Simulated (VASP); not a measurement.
Run report: BN, geometry relaxation (part 2 of 2)

BN (P6₃/mmc, 4 atoms in the cell); Kohn-Sham DFT of a periodic cell, PBE with D3(BJ), VASP PAW PBE potentials, recommended, no spin polarisation (VASP 6.6.1); cutoff 250 eV, 15×15×6 k-mesh, Gaussian smearing of 0.02 eV. The structure derives from an entry of the Crystallography Open Database.

Geometry of the input (Å; fractional positions):
```
2.3777  0.0000  -0.0000
-1.1889  2.0592  -0.0000
0.0000  -0.0000  4.6612
B  0.3333  0.6667  0.2500
B  0.6667  0.3333  0.7500
N  0.3333  0.6667  0.7500
N  0.6667  0.3333  0.2500
```

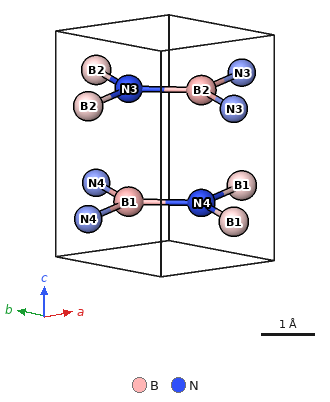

**Figure 1.** The geometry at step 3, counting from 0 (ball-and-stick view of the cell of the calculation, seen at an oblique angle; neighbours outside the cell are drawn fainter; atoms are numbered from 1 in the order of the input).

**Parts of OUTCAR, continued**
```
 POSITION                                       TOTAL-FORCE (eV/Angst)
 -----------------------------------------------------------------------------------
     -0.00000      1.37279      1.16530         0.000000     -0.000000      0.000000
      1.18887      0.68639      3.49590        -0.000000      0.000000      0.000000
     -0.00000      1.37279      3.49590         0.000000      0.000000      0.000000
      1.18887      0.68639      1.16530        -0.000000      0.000000      0.000000
 -----------------------------------------------------------------------------------
    total drift:                               -0.000002      0.000001      0.000000

  FREE ENERGIE OF THE ION-ELECTRON SYSTEM (eV)
  ---------------------------------------------------
  free  energy   TOTEN  =       -33.4143957520 eV

  energy  without entropy=      -33.4143957520  energy(sigma->0) =      -33.41439575

--------------------------------------- Ionic step        2  -------------------------------------------

 number of electron      15.9999995 magnetization

------------------------ aborting loop because EDIFF is reached ----------------------------------------

 Edisp (eV)   -0.86982

 E8    (eV) :    -0.2577

  FORCE on cell =-STRESS in cart. coord.  units (eV):
  Direction    XX          YY          ZZ          XY          YZ          ZX
  --------------------------------------------------------------------------------------
  -------------------------------------------------------------------------------------
  Total      -5.11267    -5.11267     0.52029     0.00000     0.00000     0.00000
  in kB    -358.92403  -358.92403    36.52605     0.00000     0.00000     0.00000
  external pressure =     -227.11 kB  Pullay stress =        0.00 kB

 VOLUME and BASIS-vectors are now :
 -----------------------------------------------------------------------------
  energy-cutoff  :      250.00
  volume of cell :       22.82
      direct lattice vectors                 reciprocal lattice vectors
     2.451362634 -0.000000000  0.000000000     0.407936380  0.235522180 -0.000000000
    -1.225681317  2.122942310 -0.000000000     0.000000000  0.471044359 -0.000000000
     0.000000000  0.000000000  4.385408370     0.000000000  0.000000000  0.228028935

 POSITION                                       TOTAL-FORCE (eV/Angst)
 -----------------------------------------------------------------------------------
     -0.00000      1.41529      1.09635        -0.000000     -0.000000      0.000000
      1.22568      0.70765      3.28906         0.000000      0.000000      0.000000
     -0.00000      1.41529      3.28906        -0.000000      0.000000      0.000000
      1.22568      0.70765      1.09635         0.000000     -0.000000      0.000000
 -----------------------------------------------------------------------------------
    total drift:                               -0.000002      0.000001      0.000000

  FREE ENERGIE OF THE ION-ELECTRON SYSTEM (eV)
  ---------------------------------------------------
  free  energy   TOTEN  =       -33.4534948649 eV

  energy  without entropy=      -33.4534948649  energy(sigma->0) =      -33.45349486

--------------------------------------- Ionic step        3  -------------------------------------------

 number of electron      16.0000029 magnetization

------------------------ aborting loop because EDIFF is reached ----------------------------------------

 Edisp (eV)   -0.87172

 E8    (eV) :    -0.2585

  FORCE on cell =-STRESS in cart. coord.  units (eV):
  Direction    XX          YY          ZZ          XY          YZ          ZX
  --------------------------------------------------------------------------------------
  -------------------------------------------------------------------------------------
  Total      -1.33387    -1.33387    -1.37115     0.00000    -0.00000     0.00000
  in kB     -93.64172   -93.64171   -96.25845     0.00000    -0.00000     0.00000
  external pressure =      -94.51 kB  Pullay stress =        0.00 kB

 VOLUME and BASIS-vectors are now :
 -----------------------------------------------------------------------------
  energy-cutoff  :      250.00
  volume of cell :       22.82
      direct lattice vectors                 reciprocal lattice vectors
     2.416902351 -0.000000000  0.000000000     0.413752752  0.238880263 -0.000000000
    -1.208451176  2.093098830 -0.000000000     0.000000000  0.477760527 -0.000000000
     0.000000000  0.000000000  4.511354513     0.000000000  0.000000000  0.221662917

 POSITION                                       TOTAL-FORCE (eV/Angst)
 -----------------------------------------------------------------------------------
     -0.00000      1.39540      1.12784        -0.000000     -0.000000      0.000000
      1.20845      0.69770      3.38352         0.000000      0.000000      0.000000
     -0.00000      1.39540      3.38352         0.000000      0.000000      0.000000
      1.20845      0.69770      1.12784        -0.000000     -0.000000      0.000000
 -----------------------------------------------------------------------------------
    total drift:                               -0.000002      0.000001      0.000000

  FREE ENERGIE OF THE ION-ELECTRON SYSTEM (eV)
  ---------------------------------------------------
  free  energy   TOTEN  =       -33.5345552149 eV

  energy  without entropy=      -33.5345552149  energy(sigma->0) =      -33.53455521

--------------------------------------- Ionic step        4  -------------------------------------------

 number of electron      16.0000028 magnetization

------------------------ aborting loop because EDIFF is reached ----------------------------------------

 Edisp (eV)   -0.87169

 E8    (eV) :    -0.2585

  FORCE on cell =-STRESS in cart. coord.  units (eV):
  Direction    XX          YY          ZZ          XY          YZ          ZX
  --------------------------------------------------------------------------------------
  -------------------------------------------------------------------------------------
  Total      -1.42566    -1.42566    -1.32465     0.00000     0.00000     0.00000
  in kB    -100.08547  -100.08547   -92.99432     0.00000     0.00000     0.00000
  external pressure =      -97.72 kB  Pullay stress =        0.00 kB

 VOLUME and BASIS-vectors are now :
 -----------------------------------------------------------------------------
  energy-cutoff  :      250.00
  volume of cell :       22.82
      direct lattice vectors                 reciprocal lattice vectors
     2.417699139 -0.000000000  0.000000000     0.413616394  0.238801537 -0.000000000
    -1.208849570  2.093788869 -0.000000000     0.000000000  0.477603074 -0.000000000
     0.000000000  0.000000000  4.508381437     0.000000000  0.000000000  0.221809094

 POSITION                                       TOTAL-FORCE (eV/Angst)
 -----------------------------------------------------------------------------------
     -0.00000      1.39586      1.12710        -0.000000      0.000000      0.000000
      1.20885      0.69793      3.38129         0.000000     -0.000000      0.000000
     -0.00000      1.39586      3.38129         0.000000     -0.000000      0.000000
      1.20885      0.69793      1.12710        -0.000000      0.000000      0.000000
 -----------------------------------------------------------------------------------
    total drift:                               -0.000002      0.000001      0.000000

  FREE ENERGIE OF THE ION-ELECTRON SYSTEM (eV)
  ---------------------------------------------------
  free  energy   TOTEN  =       -33.5345318717 eV

  energy  without entropy=      -33.5345318717  energy(sigma->0) =      -33.53453187

--------------------------------------- Ionic step        5  -------------------------------------------

 number of electron      16.0000029 magnetization

------------------------ aborting loop because EDIFF is reached ----------------------------------------

 Edisp (eV)   -0.87173

 E8    (eV) :    -0.2585

  FORCE on cell =-STRESS in cart. coord.  units (eV):
  Direction    XX          YY          ZZ          XY          YZ          ZX
  --------------------------------------------------------------------------------------
  -------------------------------------------------------------------------------------
  Total      -1.32351    -1.32351    -1.37589     0.00000    -0.00000     0.00000
  in kB     -92.91448   -92.91448   -96.59147     0.00000    -0.00000     0.00000
  external pressure =      -94.14 kB  Pullay stress =        0.00 kB

 VOLUME and BASIS-vectors are now :
 -----------------------------------------------------------------------------
  energy-cutoff  :      250.00
  volume of cell :       22.82
      direct lattice vectors                 reciprocal lattice vectors
     2.416805937 -0.000000000  0.000000000     0.413769258  0.238889793 -0.000000000
    -1.208402969  2.093015333 -0.000000000     0.000000000  0.477779586 -0.000000000
     0.000000000  0.000000000  4.511714465     0.000000000  0.000000000  0.221645232

 POSITION                                       TOTAL-FORCE (eV/Angst)
 -----------------------------------------------------------------------------------
     -0.00000      1.39534      1.12793        -0.000000      0.000000      0.000000
      1.20840      0.69767      3.38379         0.000000     -0.000000     -0.000000
     -0.00000      1.39534      3.38379        -0.000000      0.000000     -0.000000
      1.20840      0.69767      1.12793         0.000000     -0.000000      0.000000
 -----------------------------------------------------------------------------------
    total drift:                               -0.000002      0.000001      0.000000

  FREE ENERGIE OF THE ION-ELECTRON SYSTEM (eV)
  ---------------------------------------------------
  free  energy   TOTEN  =       -33.5345516098 eV

  energy  without entropy=      -33.5345516098  energy(sigma->0) =      -33.53455161

--------------------------------------- Ionic step        6  -------------------------------------------

 number of electron      16.0000029 magnetization

 Free energy of the ion-electron system (eV)
  ---------------------------------------------------
  ext. energy  EPLUGINS =         0.00000000
  ---------------------------------------------------
  free energy    TOTEN  =       -32.66284249 eV

  energy without entropy =      -32.66284249  energy(sigma->0) =      -32.66284249

 E-fermi :   8.1789     XC(G=0): -12.8561

 val. band max:        8.0293437339   @ k =   0.2000   0.2000   0.0000
 cond. band min:      11.5790044350   @ k =   0.4667   0.0667   0.3333
 fundamental gap:      3.5496607011
 Fermi energy:         8.1788920668

 k-point     1 :       0.0000    0.0000    0.0000
  band No.  band energies     occupation
      1     -13.3307      2.00000
      2     -10.3268      2.00000
      3      -2.7356      2.00000
      4       5.5629      2.00000
      5       5.5630      2.00000
      6       6.6062      2.00000
      7       6.6062      2.00000
      8       6.7629      2.00000
      9      17.6269      0.00000
     10      18.5556      0.00000
     11      18.5557      0.00000
     12      20.2880      0.00000

 k-point     2 :       0.0667   -0.0000    0.0000
  band No.  band energies     occupation
      1     -13.2309      2.00000
      2     -10.2469      2.00000
      3      -2.6160      2.00000
      4       5.1631      2.00000
      5       5.4026      2.00000
      6       5.8662      2.00000
      7       6.2822      2.00000
      8       6.8113      2.00000
      9      17.7867      0.00000
     10      18.4959      0.00000
     11      19.0938      0.00000
     12      19.6818      0.00000

 k-point     3 :       0.1333   -0.0000    0.0000
  band No.  band energies     occupation
      1     -12.9301      2.00000
      2     -10.0116      2.00000
      3      -2.2232      2.00000
      4       3.9821      2.00000
      5       4.8235      2.00000
      6       4.8304      2.00000
      7       5.7918      2.00000
      8       7.0518      2.00000
      9      17.9947      0.00000
     10      18.2565      0.00000
     11      18.4395      0.00000
     12      20.2985      0.00000

 k-point     4 :       0.2000    0.0000    0.0000
  band No.  band energies     occupation
      1     -12.4363      2.00000
      2      -9.6391      2.00000
      3      -1.5813      2.00000
      4       2.1767      2.00000
      5       3.4141      2.00000
      6       3.9774      2.00000
      7       4.8826      2.00000
      8       7.4865      2.00000
      9      16.7428      0.00000
     10      17.5617      0.00000
     11      18.4686      0.00000
     12      20.8709      0.00000

 k-point     5 :       0.2667   -0.0000    0.0000
  band No.  band energies     occupation
      1     -11.7653      2.00000
      2      -9.1580      2.00000
      3      -0.6970      2.00000
      4       0.5108      2.00000
      5       1.8945      2.00000
      6       3.2776      2.00000
      7       4.2534      2.00000
      8       7.8248      2.00000
      9      14.9693      0.00000
     10      17.1359      0.00000
     11      18.6614      0.00000
     12      20.1808      0.00000

 [... the levels of 18 k-points are left out ...]

 k-point    24 :       0.4000    0.2000    0.0000
  band No.  band energies     occupation
      1      -8.6101      2.00000
      2      -7.9930      2.00000
      3      -2.5268      2.00000
      4      -1.6449      2.00000
      5       0.2072      2.00000
      6       1.3134      2.00000
      7       3.5188      2.00000
      8       6.1328      2.00000
      9      13.8940      0.00000
     10      16.3902      0.00000
     11      18.3052      0.00000
     12      19.8385      0.00000

 [... further k-points ...]

------------------------ aborting loop because EDIFF is reached ----------------------------------------

 Edisp (eV)   -0.87172

 E8    (eV) :    -0.2585

  FORCE on cell =-STRESS in cart. coord.  units (eV):
  Direction    XX          YY          ZZ          XY          YZ          ZX
  --------------------------------------------------------------------------------------
  -------------------------------------------------------------------------------------
  Total      -1.35571    -1.35571    -1.36056     0.00000     0.00000     0.00000
  in kB     -95.17488   -95.17488   -95.51524     0.00000     0.00000     0.00000
  external pressure =      -95.29 kB  Pullay stress =        0.00 kB

 VOLUME and BASIS-vectors are now :
 -----------------------------------------------------------------------------
  energy-cutoff  :      250.00
  volume of cell :       22.82
      direct lattice vectors                 reciprocal lattice vectors
     2.417092685 -0.000000000  0.000000000     0.413720172  0.238861453 -0.000000000
    -1.208546342  2.093263664 -0.000000000     0.000000000  0.477722906 -0.000000000
     0.000000000  0.000000000  4.510644051     0.000000000  0.000000000  0.221697830

 POSITION                                       TOTAL-FORCE (eV/Angst)
 -----------------------------------------------------------------------------------
     -0.00000      1.39551      1.12766         0.000000      0.000000     -0.000000
      1.20855      0.69775      3.38298         0.000000     -0.000000      0.000000
     -0.00000      1.39551      3.38298         0.000000     -0.000000      0.000000
      1.20855      0.69775      1.12766        -0.000000      0.000000      0.000000
 -----------------------------------------------------------------------------------
    total drift:                               -0.000002      0.000001      0.000000

  FREE ENERGIE OF THE ION-ELECTRON SYSTEM (eV)
  ---------------------------------------------------
  free  energy   TOTEN  =       -33.5345581907 eV

  energy  without entropy=      -33.5345581907  energy(sigma->0) =      -33.53455819

 reached required accuracy - stopping structural energy minimisation
```

**CONTCAR**
```
BN
   1.00000000000000
     2.4170926845205054   -0.0000000000000000    0.0000000000000000
    -1.2085463422602527    2.0932636636103417   -0.0000000000000000
     0.0000000000000000    0.0000000000000000    4.5106440506036307
  B               N
     2     2
Direct
     0.3333333300000021    0.6666666699999979    0.2500000000000000
     0.6666666699999979    0.3333333300000021    0.7500000000000000
     0.3333333300000021    0.6666666699999979    0.7500000000000000
     0.6666666699999979    0.3333333300000021    0.2500000000000000

  0.00000000E+00  0.00000000E+00  0.00000000E+00
  0.00000000E+00  0.00000000E+00  0.00000000E+00
  0.00000000E+00  0.00000000E+00  0.00000000E+00
  0.00000000E+00  0.00000000E+00  0.00000000E+00
```

**Trajectory as extended XYZ (Å, eV, eV/Å), 6 frames, from step=0 to step=5**
```
4
Lattice="2.3777 0.0000 0.0000 -1.1889 2.0592 0.0000 0.0000 0.0000 4.6612" Properties=species:S:1:pos:R:3:forces:R:3 step=0 energy=-33.41440
B     0.0000    1.3728    1.1653    0.0000   0.0000   0.0000
B     1.1889    0.6864    3.4959    0.0000   0.0000   0.0000
N     0.0000    1.3728    3.4959    0.0000   0.0000   0.0000
N     1.1889    0.6864    1.1653    0.0000   0.0000   0.0000
4
Lattice="2.4514 -0.0000 0.0000 -1.2257 2.1229 -0.0000 0.0000 0.0000 4.3854" Properties=species:S:1:pos:R:3:forces:R:3 step=1 energy=-33.45349
B     0.0000    1.4153    1.0964    0.0000   0.0000   0.0000
B     1.2257    0.7076    3.2891    0.0000   0.0000   0.0000
N     0.0000    1.4153    3.2891    0.0000   0.0000   0.0000
N     1.2257    0.7076    1.0964    0.0000   0.0000   0.0000
4
Lattice="2.4169 -0.0000 0.0000 -1.2085 2.0931 -0.0000 0.0000 0.0000 4.5114" Properties=species:S:1:pos:R:3:forces:R:3 step=2 energy=-33.53456
B     0.0000    1.3954    1.1278    0.0000   0.0000   0.0000
B     1.2085    0.6977    3.3835    0.0000   0.0000   0.0000
N     0.0000    1.3954    3.3835    0.0000   0.0000   0.0000
N     1.2085    0.6977    1.1278    0.0000   0.0000   0.0000
4
Lattice="2.4177 -0.0000 0.0000 -1.2088 2.0938 -0.0000 0.0000 0.0000 4.5084" Properties=species:S:1:pos:R:3:forces:R:3 step=3 energy=-33.53453
B     0.0000    1.3959    1.1271    0.0000   0.0000   0.0000
B     1.2088    0.6979    3.3813    0.0000   0.0000   0.0000
N     0.0000    1.3959    3.3813    0.0000   0.0000   0.0000
N     1.2088    0.6979    1.1271    0.0000   0.0000   0.0000
4
Lattice="2.4168 -0.0000 0.0000 -1.2084 2.0930 -0.0000 0.0000 0.0000 4.5117" Properties=species:S:1:pos:R:3:forces:R:3 step=4 energy=-33.53455
B     0.0000    1.3953    1.1279    0.0000   0.0000   0.0000
B     1.2084    0.6977    3.3838    0.0000   0.0000   0.0000
N     0.0000    1.3953    3.3838    0.0000   0.0000   0.0000
N     1.2084    0.6977    1.1279    0.0000   0.0000   0.0000
4
Lattice="2.4171 -0.0000 0.0000 -1.2085 2.0933 -0.0000 0.0000 0.0000 4.5106" Properties=species:S:1:pos:R:3:forces:R:3 step=5 energy=-33.53456
B     0.0000    1.3955    1.1277    0.0000   0.0000   0.0000
B     1.2085    0.6978    3.3830    0.0000   0.0000   0.0000
N     0.0000    1.3955    3.3830    0.0000   0.0000   0.0000
N     1.2085    0.6978    1.1277    0.0000   0.0000   0.0000
```

**Results in brief**

- outcome: converged
- space group (tolerance 0.01 Å): P6₃/mmc (194)
- electrons treated: 16
- free energy: −33.5346 eV
- dispersion energy: −0.8717 eV
- Fermi energy: 8.179 eV
- gap on the k-point mesh: 3.55 eV
- pressure: −9.53 GPa
- final volume: 22.82 Å³
- largest force (length of the vector) at the end: under 0.001 eV/Å
- final cell: a = 2.417 Å, b = 2.417 Å, c = 4.511 Å, α = 90.00°, β = 90.00°, γ = 120.00°
- hardware: 1 thread of Intel Xeon (Sapphire Rapids), 192 GiB of memory available, shared host
- wall time: 23 s
- peak memory: 0.13 GiB

**Notes**

The cell is under a tension of 9.5 GPa at this level, so it is not at its volume of zero pressure.

Follow-up:

There is a fault in the input of the VASP run above. ENCUT = 250 eV lies below the default cutoff (ENMAX) of the N potential. An incomplete basis shows most in the stress, where it acts as a false pressure (Pulay stress), and so also in a relaxed cell. The usual choice for stresses is about 1.3 times the largest ENMAX.

The run was repeated with this line in the INCAR, all else as before:

```
ENCUT = 520
```

|  | first run | second run |
| --- | --- | --- |
| volume per atom, which ISIF = 4 holds fixed (Å³) | 5.71 | 5.71 |
| relaxed length of the first cell vector (Å) | 2.417 | 2.428 |
| relaxed length of the third cell vector (Å) | 4.511 | 4.470 |
| gap on the k mesh (eV) | 3.55 | 3.60 |

With the change the third cell vector shrinks by 0.041 Å (0.9 %) and the gap rises by 0.05 eV. As far as this setting goes, the second run's values are the better ones. But the second run ends far from its input cell, whose plane waves it kept, so it should be relaxed again from there. The other settings and the input cell are as before, and weren't tested.

Both runs used VASP 6.6.1, the later one in a build with local bug fixes that don't change this comparison. The second took 56 s on one core of an Intel Xeon 6975P-C, on a shared host.

The calculation was started with:

```sh
cat potpaw_PBE.64/B/POTCAR potpaw_PBE.64/N/POTCAR > POTCAR
mpirun -np 1 vasp_std > vasp.out
```
